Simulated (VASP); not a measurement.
**ZnS: geometry relaxation (part 3 of 3)**

ZnS (F-43m, 2 atoms in the cell); Kohn-Sham DFT of a periodic cell, PBE, VASP PAW PBE potentials, recommended, no spin polarisation (VASP 6.6.1); cutoff 200 eV, 10×10×10 k-mesh, Gaussian smearing of 0.02 eV. The structure derives from an entry of the Crystallography Open Database.

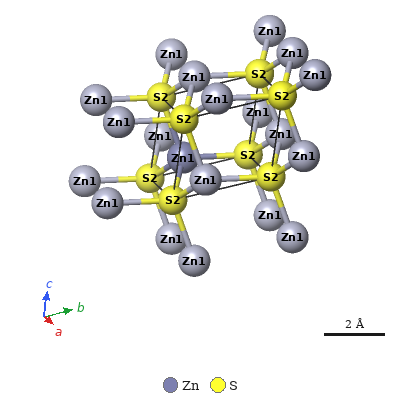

The geometry at step 3, counting from 0 (ball-and-stick view of the cell of the calculation, seen slightly off an axis; neighbours outside the cell are drawn fainter; atoms are numbered from 1 in the order of the input).

### Parts of OUTCAR, continued
```
 -----------------------------------------------------------------------------
  energy-cutoff  :      200.00
  volume of cell :       34.36
      direct lattice vectors                 reciprocal lattice vectors
    -0.000000000  2.580209834  2.580209834    -0.193782689  0.193782689  0.193782689
     2.580209834  0.000000000  2.580209834     0.193782689 -0.193782689  0.193782689
     2.580209834  2.580209834 -0.000000000     0.193782689  0.193782689 -0.193782689

 POSITION                                       TOTAL-FORCE (eV/Angst)
 -----------------------------------------------------------------------------------
      1.29010      1.29010      1.29010         0.000000      0.000000      0.000000
      0.00000      0.00000      0.00000        -0.000000     -0.000000     -0.000000
 -----------------------------------------------------------------------------------
    total drift:                                0.000012      0.000012      0.000016

  FREE ENERGIE OF THE ION-ELECTRON SYSTEM (eV)
  ---------------------------------------------------
  free  energy   TOTEN  =        -7.0180285293 eV

  energy  without entropy=       -7.0180285293  energy(sigma->0) =       -7.01802853

--------------------------------------- Ionic step        4  -------------------------------------------

 number of electron      18.0000004 magnetization

------------------------ aborting loop because EDIFF is reached ----------------------------------------

  FORCE on cell =-STRESS in cart. coord.  units (eV):
  Direction    XX          YY          ZZ          XY          YZ          ZX
  --------------------------------------------------------------------------------------
  -------------------------------------------------------------------------------------
  Total       -0.1391866     -0.1391866     -0.1391866     -0.0000000      0.0000000     -0.0000000
  in kB       -6.5791425     -6.5791425     -6.5791425     -0.0000000      0.0000000     -0.0000000
  external PRESSURE =      -6.5791425 kB  Pullay stress =       0.0000000 kB

 VOLUME and BASIS-vectors are now :
 -----------------------------------------------------------------------------
  energy-cutoff  :      200.00
  volume of cell :       33.90
      direct lattice vectors                 reciprocal lattice vectors
    -0.000000000  2.568638053  2.568638053    -0.194655685  0.194655685  0.194655685
     2.568638053  0.000000000  2.568638053     0.194655685 -0.194655685  0.194655685
     2.568638053  2.568638053 -0.000000000     0.194655685  0.194655685 -0.194655685

 POSITION                                       TOTAL-FORCE (eV/Angst)
 -----------------------------------------------------------------------------------
      1.28432      1.28432      1.28432         0.000000      0.000000      0.000000
      2.56864      2.56864     -0.00000        -0.000000     -0.000000     -0.000000
 -----------------------------------------------------------------------------------
    total drift:                                0.000009      0.000009      0.000014

  FREE ENERGIE OF THE ION-ELECTRON SYSTEM (eV)
  ---------------------------------------------------
  free  energy   TOTEN  =        -7.0245139656 eV

  energy  without entropy=       -7.0245139656  energy(sigma->0) =       -7.02451397

--------------------------------------- Ionic step        5  -------------------------------------------

 number of electron      17.9999997 magnetization

------------------------ aborting loop because EDIFF is reached ----------------------------------------

  FORCE on cell =-STRESS in cart. coord.  units (eV):
  Direction    XX          YY          ZZ          XY          YZ          ZX
  --------------------------------------------------------------------------------------
  -------------------------------------------------------------------------------------
  Total        0.0197593      0.0197593      0.0197593     -0.0000000      0.0000000      0.0000000
  in kB        0.9369098      0.9369098      0.9369098     -0.0000000      0.0000000      0.0000000
  external PRESSURE =       0.9369098 kB  Pullay stress =       0.0000000 kB

 VOLUME and BASIS-vectors are now :
 -----------------------------------------------------------------------------
  energy-cutoff  :      200.00
  volume of cell :       33.79
      direct lattice vectors                 reciprocal lattice vectors
    -0.000000000  2.565970811  2.565970811    -0.194858023  0.194858023  0.194858023
     2.565970811  0.000000000  2.565970811     0.194858023 -0.194858023  0.194858023
     2.565970811  2.565970811 -0.000000000     0.194858023  0.194858023 -0.194858023

 POSITION                                       TOTAL-FORCE (eV/Angst)
 -----------------------------------------------------------------------------------
      1.28299      1.28299      1.28299         0.000000      0.000000      0.000000
      0.00000      0.00000      0.00000        -0.000000     -0.000000     -0.000000
 -----------------------------------------------------------------------------------
    total drift:                                0.000009      0.000009      0.000013

  FREE ENERGIE OF THE ION-ELECTRON SYSTEM (eV)
  ---------------------------------------------------
  free  energy   TOTEN  =        -7.0247043127 eV

  energy  without entropy=       -7.0247043127  energy(sigma->0) =       -7.02470431

--------------------------------------- Ionic step        6  -------------------------------------------

 number of electron      18.0000000 magnetization

------------------------ aborting loop because EDIFF is reached ----------------------------------------

  FORCE on cell =-STRESS in cart. coord.  units (eV):
  Direction    XX          YY          ZZ          XY          YZ          ZX
  --------------------------------------------------------------------------------------
  -------------------------------------------------------------------------------------
  Total       -0.0393972     -0.0393972     -0.0393972      0.0000000      0.0000000      0.0000000
  in kB       -1.8657989     -1.8657989     -1.8657989      0.0000000      0.0000000      0.0000000
  external PRESSURE =      -1.8657989 kB  Pullay stress =       0.0000000 kB

 VOLUME and BASIS-vectors are now :
 -----------------------------------------------------------------------------
  energy-cutoff  :      200.00
  volume of cell :       33.83
      direct lattice vectors                 reciprocal lattice vectors
    -0.000000000  2.567007356  2.567007356    -0.194779341  0.194779341  0.194779341
     2.567007356  0.000000000  2.567007356     0.194779341 -0.194779341  0.194779341
     2.567007356  2.567007356  0.000000000     0.194779341  0.194779341 -0.194779341

 POSITION                                       TOTAL-FORCE (eV/Angst)
 -----------------------------------------------------------------------------------
      1.28350      1.28350      1.28350         0.000000     -0.000000      0.000000
      5.13401      5.13401      5.13401        -0.000000      0.000000     -0.000000
 -----------------------------------------------------------------------------------
    total drift:                                0.000009      0.000009      0.000014

  FREE ENERGIE OF THE ION-ELECTRON SYSTEM (eV)
  ---------------------------------------------------
  free  energy   TOTEN  =        -7.0246882785 eV

  energy  without entropy=       -7.0246882785  energy(sigma->0) =       -7.02468828

--------------------------------------- Ionic step        7  -------------------------------------------

 number of electron      17.9999998 magnetization

 Free energy of the ion-electron system (eV)
  ---------------------------------------------------
  ext. energy  EPLUGINS =         0.00000000
  ---------------------------------------------------
  free energy    TOTEN  =        -7.02470732 eV

  energy without entropy =       -7.02470732  energy(sigma->0) =       -7.02470732

 E-fermi :   3.7696     XC(G=0): -10.3706

 val. band max:        3.6464401960   @ k =   0.0000   0.0000   0.0000
 cond. band min:       6.5002477650   @ k =   0.0000   0.0000   0.0000
 fundamental gap:      2.8538075690
 Fermi energy:         3.7696102614

 k-point     1 :       0.0000    0.0000    0.0000
  band No.  band energies     occupation
      1     -10.6668      2.00000
      2      -3.6359      2.00000
      3      -3.6359      2.00000
      4      -3.6359      2.00000
      5      -2.9642      2.00000
      6      -2.9642      2.00000
      7       3.6464      2.00000
      8       3.6464      2.00000
      9       3.6464      2.00000
     10       6.5002      0.00000
     11       9.9781      0.00000
     12       9.9781      0.00000
     13       9.9782      0.00000

 k-point     2 :       0.1000    0.0000    0.0000
  band No.  band energies     occupation
      1     -10.5699      2.00000
      2      -3.6426      2.00000
      3      -3.6203      2.00000
      4      -3.6203      2.00000
      5      -2.9768      2.00000
      6      -2.9768      2.00000
      7       2.7786      2.00000
      8       3.5165      2.00000
      9       3.5165      2.00000
     10       7.0903      0.00000
     11       9.9653      0.00000
     12      10.1864      0.00000
     13      10.1865      0.00000

 k-point     3 :       0.2000    0.0000    0.0000
  band No.  band energies     occupation
      1     -10.2999      2.00000
      2      -3.6413      2.00000
      3      -3.5782      2.00000
      4      -3.5782      2.00000
      5      -2.9868      2.00000
      6      -2.9868      2.00000
      7       1.2086      2.00000
      8       3.2074      2.00000
      9       3.2074      2.00000
     10       7.5966      0.00000
     11      10.4858      0.00000
     12      10.5839      0.00000
     13      10.5840      0.00000

 k-point     4 :       0.3000    0.0000    0.0000
  band No.  band energies     occupation
      1      -9.9258      2.00000
      2      -3.5560      2.00000
      3      -3.5217      2.00000
      4      -3.5217      2.00000
      5      -2.9550      2.00000
      6      -2.9550      2.00000
      7      -0.3731      2.00000
      8       2.8852      2.00000
      9       2.8853      2.00000
     10       7.5261      0.00000
     11      10.7271      0.00000
     12      10.7272      0.00000
     13      11.7195      0.00000

 k-point     5 :       0.4000    0.0000    0.0000
  band No.  band energies     occupation
      1      -9.5806      2.00000
      2      -3.4918      2.00000
      3      -3.4918      2.00000
      4      -3.2917      2.00000
      5      -2.9322      2.00000
      6      -2.9322      2.00000
      7      -1.7229      2.00000
      8       2.6390      2.00000
      9       2.6391      2.00000
     10       7.3618      0.00000
     11      10.5994      0.00000
     12      10.5995      0.00000
     13      12.7738      0.00000

 [... the levels of 18 k-points are left out ...]

 k-point    24 :       0.4000    0.3000    0.0000
  band No.  band energies     occupation
      1      -9.4032      2.00000
      2      -3.7187      2.00000
      3      -3.2963      2.00000
      4      -3.2947      2.00000
      5      -2.9456      2.00000
      6      -2.8703      2.00000
      7      -0.5699      2.00000
      8       1.1455      2.00000
      9       1.4074      2.00000
     10       7.4866      0.00000
     11       8.5262      0.00000
     12      13.0700      0.00000
     13      13.9601      0.00000

 [... further k-points ...]

------------------------ aborting loop because EDIFF is reached ----------------------------------------

  FORCE on cell =-STRESS in cart. coord.  units (eV):
  Direction    XX          YY          ZZ          XY          YZ          ZX
  --------------------------------------------------------------------------------------
  -------------------------------------------------------------------------------------
  Total        0.0005762      0.0005762      0.0005762      0.0000000      0.0000000     -0.0000000
  in kB        0.0273105      0.0273105      0.0273105      0.0000000      0.0000000     -0.0000000
  external PRESSURE =       0.0273105 kB  Pullay stress =       0.0000000 kB

 VOLUME and BASIS-vectors are now :
 -----------------------------------------------------------------------------
  energy-cutoff  :      200.00
  volume of cell :       33.80
      direct lattice vectors                 reciprocal lattice vectors
    -0.000000000  2.566246936  2.566246936    -0.194837057  0.194837057  0.194837057
     2.566246936  0.000000000  2.566246936     0.194837057 -0.194837057  0.194837057
     2.566246936  2.566246936  0.000000000     0.194837057  0.194837057 -0.194837057

 POSITION                                       TOTAL-FORCE (eV/Angst)
 -----------------------------------------------------------------------------------
      1.28312      1.28312      1.28312         0.000000      0.000000      0.000000
      0.00000      0.00000      0.00000        -0.000000     -0.000000     -0.000000
 -----------------------------------------------------------------------------------
    total drift:                                0.000009      0.000009      0.000014

  FREE ENERGIE OF THE ION-ELECTRON SYSTEM (eV)
  ---------------------------------------------------
  free  energy   TOTEN  =        -7.0247073218 eV

  energy  without entropy=       -7.0247073218  energy(sigma->0) =       -7.02470732

 reached required accuracy - stopping structural energy minimisation
```

### CONTCAR
```
ZnS
   1.00000000000000
    -0.0000000000000000    2.5662469358991644    2.5662469358991644
     2.5662469358991644    0.0000000000000000    2.5662469358991644
     2.5662469358991644    2.5662469358991644    0.0000000000000000
  Zn              S
     1     1
Direct
     0.2500000000000000    0.2500000000000000    0.2500000000000000
     0.0000000000000000    0.0000000000000000    0.0000000000000000

  0.00000000E+00  0.00000000E+00  0.00000000E+00
  0.00000000E+00  0.00000000E+00  0.00000000E+00
```

### Trajectory as extended XYZ (Å, eV, eV/Å), 7 frames, from step=0 to step=6
```
2
Lattice="0.0000 2.7020 2.7020 2.7020 0.0000 2.7020 2.7020 2.7020 0.0000" Properties=species:S:1:pos:R:3:forces:R:3 step=0 energy=-6.37633
Zn    1.3510    1.3510    1.3510    0.0000   0.0000   0.0000
S     0.0000    0.0000    0.0000    0.0000   0.0000   0.0000
2
Lattice="-0.0000 2.1298 2.1298 2.1298 0.0000 2.1298 2.1298 2.1298 -0.0000" Properties=species:S:1:pos:R:3:forces:R:3 step=1 energy=0.94571
Zn    1.0649    1.0649    1.0649    0.0000   0.0000   0.0000
S     2.1298    2.1298    0.0000    0.0000   0.0000   0.0000
2
Lattice="-0.0000 2.5802 2.5802 2.5802 0.0000 2.5802 2.5802 2.5802 -0.0000" Properties=species:S:1:pos:R:3:forces:R:3 step=2 energy=-7.01803
Zn    1.2901    1.2901    1.2901    0.0000   0.0000   0.0000
S     0.0000    0.0000    0.0000    0.0000   0.0000   0.0000
2
Lattice="-0.0000 2.5686 2.5686 2.5686 0.0000 2.5686 2.5686 2.5686 -0.0000" Properties=species:S:1:pos:R:3:forces:R:3 step=3 energy=-7.02451
Zn    1.2843    1.2843    1.2843    0.0000   0.0000   0.0000
S     2.5686    2.5686    0.0000    0.0000   0.0000   0.0000
2
Lattice="-0.0000 2.5660 2.5660 2.5660 0.0000 2.5660 2.5660 2.5660 -0.0000" Properties=species:S:1:pos:R:3:forces:R:3 step=4 energy=-7.02470
Zn    1.2830    1.2830    1.2830    0.0000   0.0000   0.0000
S     0.0000    0.0000    0.0000    0.0000   0.0000   0.0000
2
Lattice="-0.0000 2.5670 2.5670 2.5670 0.0000 2.5670 2.5670 2.5670 0.0000" Properties=species:S:1:pos:R:3:forces:R:3 step=5 energy=-7.02469
Zn    1.2835    1.2835    1.2835    0.0000   0.0000   0.0000
S     5.1340    5.1340    5.1340    0.0000   0.0000   0.0000
2
Lattice="-0.0000 2.5662 2.5662 2.5662 0.0000 2.5662 2.5662 2.5662 0.0000" Properties=species:S:1:pos:R:3:forces:R:3 step=6 energy=-7.02471
Zn    1.2831    1.2831    1.2831    0.0000   0.0000   0.0000
S     0.0000    0.0000    0.0000    0.0000   0.0000   0.0000
```

This output came from the following input.

### INCAR
```
  PREC = Accurate
  ENCUT = 200
  EDIFF = 1E-7
  ISMEAR = 0
  SIGMA = 0.02
  LREAL = F
  LASPH = T
  NELM = 60
  ALGO = Normal
  ISIF = 3
  LWAVE = F
  LCHARG = F
  GGA = PE
  IBRION = 2
  NSW = 80
  EDIFFG = -0.002
```

### KPOINTS
```
Automatic mesh
0
Gamma
  10 10 10
```

### POSCAR
```
ZnS
1.0
    0.0000000000      2.7020000000      2.7020000000
    2.7020000000      0.0000000000      2.7020000000
    2.7020000000      2.7020000000      0.0000000000
Zn S
1 1
Direct
    0.2500000000      0.2500000000      0.2500000000
    0.0000000000      0.0000000000      0.0000000000
```

Launch command:
```bash
mpirun -np 1 vasp_std > vasp.out
```

### Summary

```csv
quantity,value
outcome,converged
space group (tolerance 0.01 Å),F-43m (216)
electrons treated,18
free energy,−7.0247 eV
Fermi energy,3.770 eV
gap on the k-point mesh,2.85 eV
pressure,0.00 GPa
final volume,33.80 Å³
largest force (length of the vector) at the end,under 0.001 eV/Å
final cell,"a = 3.629 Å, b = 3.629 Å, c = 3.629 Å, α = 60.00°, β = 60.00°, γ = 60.00°"
hardware,"1 thread of Intel Xeon @ 2.50GHz (Skylake/Cascade Lake), 64 GiB of memory available, shared host"
wall time,34 s
peak memory,0.12 GiB
```

### Remarks

The volume changed by more than 5 % on the plane waves of the start, so the result carries a basis error; a second relaxation from the end is advised.

A closer look at the VASP input:

A setting needs another look in the VASP run above. ENCUT = 200 eV lies below the default cutoff (ENMAX) of the Zn potential. An incomplete basis shows most in the stress, where it acts as a false pressure (Pulay stress), and so also in a relaxed cell. The usual choice for stresses is about 1.3 times the largest ENMAX.

The run was repeated with this line in the INCAR, all else as before:

```
ENCUT = 360
```

|  | first run | second run |
| --- | --- | --- |
| relaxed volume per atom (Å³) | 16.90 | 20.14 |
| relaxed length of the first cell vector (Å) | 3.629 | 3.848 |
| gap on the k mesh (eV) | 2.85 | 2.02 |

With the change the relaxed volume per atom grows by 3.24 Å³ (19 %) and the gap falls by 0.83 eV. As far as this setting goes, the second run's values are the better ones. The other settings and the input cell are as before, and weren't tested.

Both runs used VASP 6.6.1, the later one in a build with local bug fixes that don't change this comparison. The second took 18 s on one core of an Intel Xeon 6975P-C, on a shared host.
